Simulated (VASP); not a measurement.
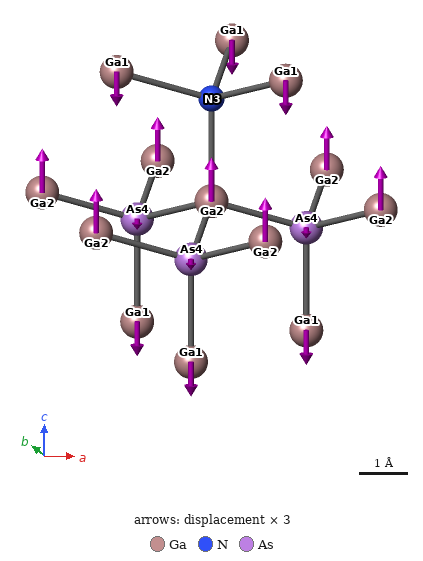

This is a relaxation of a crystal of Ga2AsN (a generated structure, set up in R3m). The starting structure is drawn; purple arrows show the displacements (the part carried along by the change of the cell is left out), 3 times their true length.

A ball-and-stick model of the atoms within 4.2 Å of the atom that moves most (axes of the conventional cell (3 times the calculation's cell)), seen slightly off an axis. Lengths and directions refer to the drawn axes.

The run lets cell and atoms move.

Computed with VASP 6.6.1, Kohn-Sham DFT of a periodic cell, LDA, VASP PAW LDA potentials, recommended.

Input file:
```
SYSTEM = Ga2AsN
ALGO     = Normal         ! electronic algorithm
EDIFF    = 1E-7           ! SCF threshold, eV
EDIFFG   = -0.02          ! ionic threshold
ENCUT    = 300            ! plane-wave cutoff, eV
GGA      = CA             ! functional
IBRION   = 2              ! ionic algorithm
ISIF     = 3              ! what is computed and relaxed
ISMEAR   = 0              ! smearing method
LASPH    = .TRUE.         ! aspherical terms in the spheres
LCHARG   = .FALSE.        ! write CHGCAR
LREAL    = .FALSE.        ! projectors in reciprocal space
LWAVE    = .FALSE.        ! write WAVECAR
NELM     = 60             ! most SCF steps
NSW      = 40             ! ionic steps
PREC     = Accurate       ! precision mode
SIGMA    = 0.02           ! smearing width, eV
```

Launched with:
```bash
cat potpaw_LDA.64/Ga_d/POTCAR potpaw_LDA.64/N/POTCAR potpaw_LDA.64/As/POTCAR > POTCAR
mpirun -np 1 vasp_std > vasp.out
```

What happened in the run?

Answer. After 14 geometry steps the energy has fallen by 1.300 eV per cell of the calculation. Largest force component: 2.4 eV/Å at the start, 0.01 eV/Å at the end. Pressure: −4.47 GPa at the start and −0.01 GPa at the end. The largest move relative to the cell is that of Ga2, 0.32 Å along +c. By element the largest moves are Ga 0.32 Å, As 0.08 Å, N 0.01 Å. The drawn cell changes as follows: a = b 3.626 → 3.475 Å (−4.2 %), c 17.766 → 17.713 Å (−0.3 %); the volume changes by −8.4 %. Among the contacts that change: Ga2–N3 2.221 → 1.908 Å, Ga1–As4 2.221 → 2.386 Å, Ga1–N3 2.221 → 2.062 Å, Ga2–As4 2.221 → 2.304 Å. Bond angles that change, for instance: Ga2–As4–Ga2 109.5° → 97.9°, As4–Ga2–As4 109.5° → 97.9°, N3–Ga2–As4 109.5° → 119.5°. The space group stays R3m (No. 160). It ran on 1 thread of Intel(R) Xeon(R) 6975P-C (Granite Rapids), with other jobs on the host.

The LDA cell relaxation behind this (4 atoms in its input) took 40 s of wall time on one MPI rank of Intel Xeon 6975P-C (Granite Rapids). The machine was shared, so the time is rough.

Follow-up:

A setting needs another look in the VASP run above. ENCUT = 300 eV lies below the default cutoff (ENMAX) of the N potential. An incomplete basis shows most in the stress, where it acts as a false pressure (Pulay stress), and so also in a relaxed cell. The usual choice for stresses is about 1.3 times the largest ENMAX.

So the calculation was run again with this line in the INCAR, all else as before:

```
ENCUT = 520
```

|  | first run | second run |
| --- | --- | --- |
| relaxed volume per atom (Å³) | 15.44 | 16.17 |
| relaxed length of the first cell vector (Å) | 3.475 | 3.526 |
| relaxed length of the third cell vector (Å) | 6.236 | 6.342 |

With the change the relaxed volume per atom grows by 0.73 Å³ (4.7 %). As far as this setting goes, the second run's values are the better ones. The other settings and the input cell are as before, and weren't tested. The table's cell vectors are those of the input file, which needn't be the axes named or drawn above.

Both runs used VASP 6.6.1, the later one in a build with local bug fixes that don't change this comparison. The second took 104 s on one core of an Intel Xeon 6975P-C, on a shared host.
